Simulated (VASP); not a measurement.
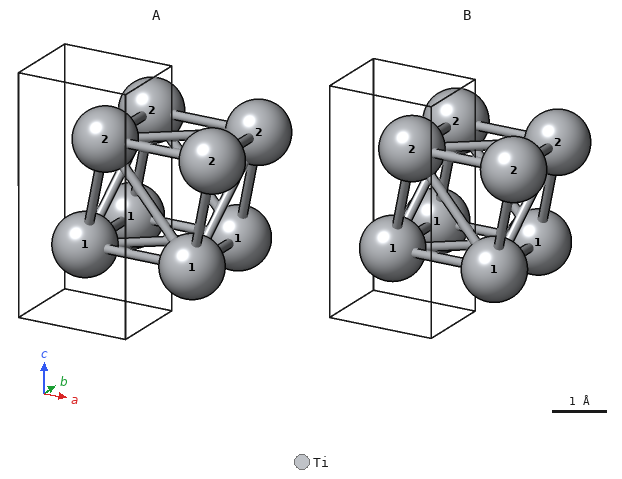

Two geometries of solid Ti (set up in P6_3/mmc), drawn at one scale. One is the start of a relaxation, the other its converged end. Style: ball-and-stick. Shown: the cell of the calculation, repeated 2 × 2 × 1 with one cell outlined, slightly off an axis.

Method: Kohn-Sham DFT of a periodic cell, PBE, VASP PAW PBE potentials, recommended in VASP. Settings: plane-wave cutoff 200 eV; k-point mesh 18 × 18 × 10; occupations gaussian; smearing width 0.1 eV; no spin polarisation.

> Which of the two is the end point?

Structure B is the relaxed one. The run lets cell and atoms move. Over 8 geometry steps the energy falls by 362 meV per atom. All forces vanish by symmetry, so only the cell relaxes. Pressure: −43.24 GPa at the start and 0.00 GPa at the end. The atoms keep their places relative to the cell (all moves are under 0.005 Å). The drawn cell changes as follows: a = b 2.950 → 2.803 Å (−5.0 %), c 4.680 → 4.429 Å (−5.4 %); the volume changes by −14.6 %. Some distances before and after: Ti1–Ti2 2.894 → 2.743 Å, Ti1–Ti1 2.950 → 2.803 Å. The space group stays P6_3/mmc (No. 194). At step 1 the optimiser overshot: the energy rose above the start, and the next steps came back. The volume changes by over a tenth within one run on a fixed set of plane waves, so the end point should be relaxed again from the new cell.

Time and hardware: the PBE cell relaxation behind this (2 atoms in its input) needed 90 s of wall time on one MPI rank of Intel Xeon 6975P-C (Granite Rapids). Command: `mpirun -np 1 vasp_std > vasp.out`. The host was shared, so the time is rough.

Refining the calculation:

A setting needs another look in the VASP run above. ENCUT = 200 eV lies below the default cutoff (ENMAX) of the Ti_sv potential. An incomplete basis shows most in the stress, where it acts as a false pressure (Pulay stress), and so also in a relaxed cell. The usual choice for stresses is about 1.3 times the largest ENMAX.

So the calculation was run again with this line in the INCAR, all else as before:

```
ENCUT = 360
```

|  | first run | second run |
| --- | --- | --- |
| relaxed volume per atom (Å³) | 15.07 | 17.22 |
| relaxed length of the first cell vector (Å) | 2.803 | 2.929 |
| relaxed length of the third cell vector (Å) | 4.429 | 4.636 |

With the change the relaxed volume per atom grows by 2.15 Å³ (14 %). As far as this setting goes, the second run's values are the better ones. The other settings and the input cell are as before, and weren't tested. The table's cell vectors are those of the input file, which needn't be the axes named or drawn above.

Both runs used VASP 6.6.1, the later one in a build with local bug fixes that don't change this comparison. The second took 206 s on one core of an Intel Xeon Platinum 8375C, on a shared host.
